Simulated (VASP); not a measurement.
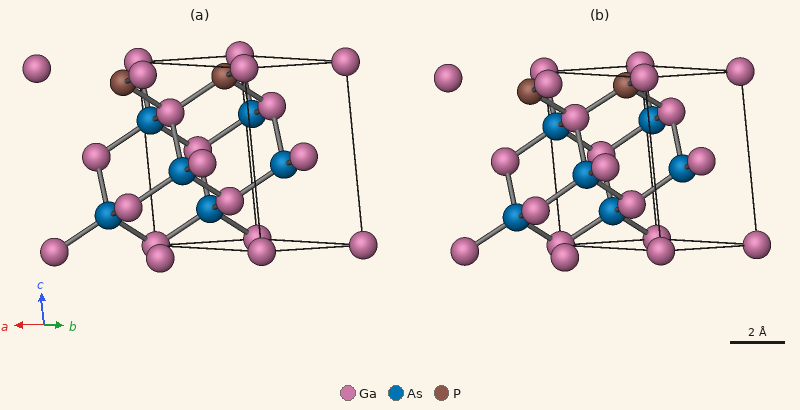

The structure of crystalline Ga4As3P (a generated structure, set up in Cm) before (left) and after (right) a relaxation, at one scale.

Style: ball-and-stick. Shown: the cell of the calculation, repeated 2 × 1 × 1 with one cell outlined, from a free direction.

The run lets cell and atoms move.

Computed with VASP, Kohn-Sham DFT of a periodic cell, PBEsol, VASP PAW PBE potentials, recommended.

Input
```
SYSTEM = Ga4As3P
PREC = Accurate
ENCUT = 200
EDIFF = 1E-7
ISMEAR = 0
SIGMA = 0.02
LREAL = .False.
LASPH = .True.
NELM = 100
ALGO = Normal
ISIF = 3
LWAVE = .False.
LCHARG = .False.
GGA = PS
IBRION = 2
NSW = 60
EDIFFG = -0.02
KPAR = 2
```

Launched with:
```bash
cat potpaw_PBE.64/Ga_d/POTCAR potpaw_PBE.64/As/POTCAR potpaw_PBE.64/P/POTCAR > POTCAR
mpirun -np 2 vasp_std > vasp.out
```

Describe what moved and what it gained.

Answer. A Ga atom moves most relative to the cell: 0.071 Å roughly along [−1 −2 0]. By element the largest moves are Ga 0.071 Å, As 0.026 Å, P 0.011 Å. Cell: a 4.013 → 3.797 Å (−5.4 %), b 6.951 → 6.572 Å (−5.5 %), c 6.951 → 6.571 Å (−5.5 %). Volume −15.5 %. Among the contacts that change: Ga–P 2.458 → 2.260 Å, Ga–P 2.458 → 2.283 Å, As–Ga 2.458 → 2.335 Å, As–Ga 2.458 → 2.356 Å. Among the angles between lasting bonds that change: Ga–P–Ga 109.5° → 112.5°, P–Ga–P 109.5° → 112.5°, As–Ga–As 109.5° → 107.1°. The space group stays Cm (No. 8). The energy falls by 2.902 eV per cell of the calculation in 19 geometry steps. Largest force component: 0.64 eV/Å at the start, 0.013 eV/Å at the end. The pressure goes from −30.89 to −0.01 GPa. At step 1 the optimiser overshot: the energy rose above the start, and later steps came back. The volume changes by over a tenth within one run on a fixed set of plane waves, so the end point should be relaxed again from the new cell.

Time and hardware: the PBEsol cell relaxation behind this (8 atoms in its input) took 15 min of wall time on 2 MPI ranks of Intel Xeon Platinum 8259CL (Skylake/Cascade Lake). The host was shared with other jobs.

A second look at the settings:

A setting needs another look in the VASP run above. ENCUT = 200 eV lies below the default cutoff (ENMAX) of the Ga_d potential. An incomplete basis shows most in the stress, where it acts as a false pressure (Pulay stress), and so also in a relaxed cell. The usual choice for stresses is about 1.3 times the largest ENMAX.

So the calculation was run again with this line in the INCAR, all else as before:

```
ENCUT = 380
```

|  | first run | second run |
| --- | --- | --- |
| relaxed volume per atom (Å³) | 19.32 | 21.96 |
| relaxed length of the first cell vector (Å) | 3.797 | 3.961 |
| relaxed length of the second cell vector (Å) | 6.572 | 6.859 |
| relaxed length of the third cell vector (Å) | 6.571 | 6.859 |
| gap on the k mesh (eV) | 1.10 | 0.73 |

With the change the relaxed volume per atom grows by 2.64 Å³ (14 %) and the gap falls by 0.37 eV. As far as this setting goes, the second run's values are the better ones. The other settings and the input cell are as before, and weren't tested.

Both runs used VASP 6.6.1, the later one in a build with local bug fixes that don't change this comparison. The second took 22 min on one core of an Intel Xeon 6975P-C, on a shared host.
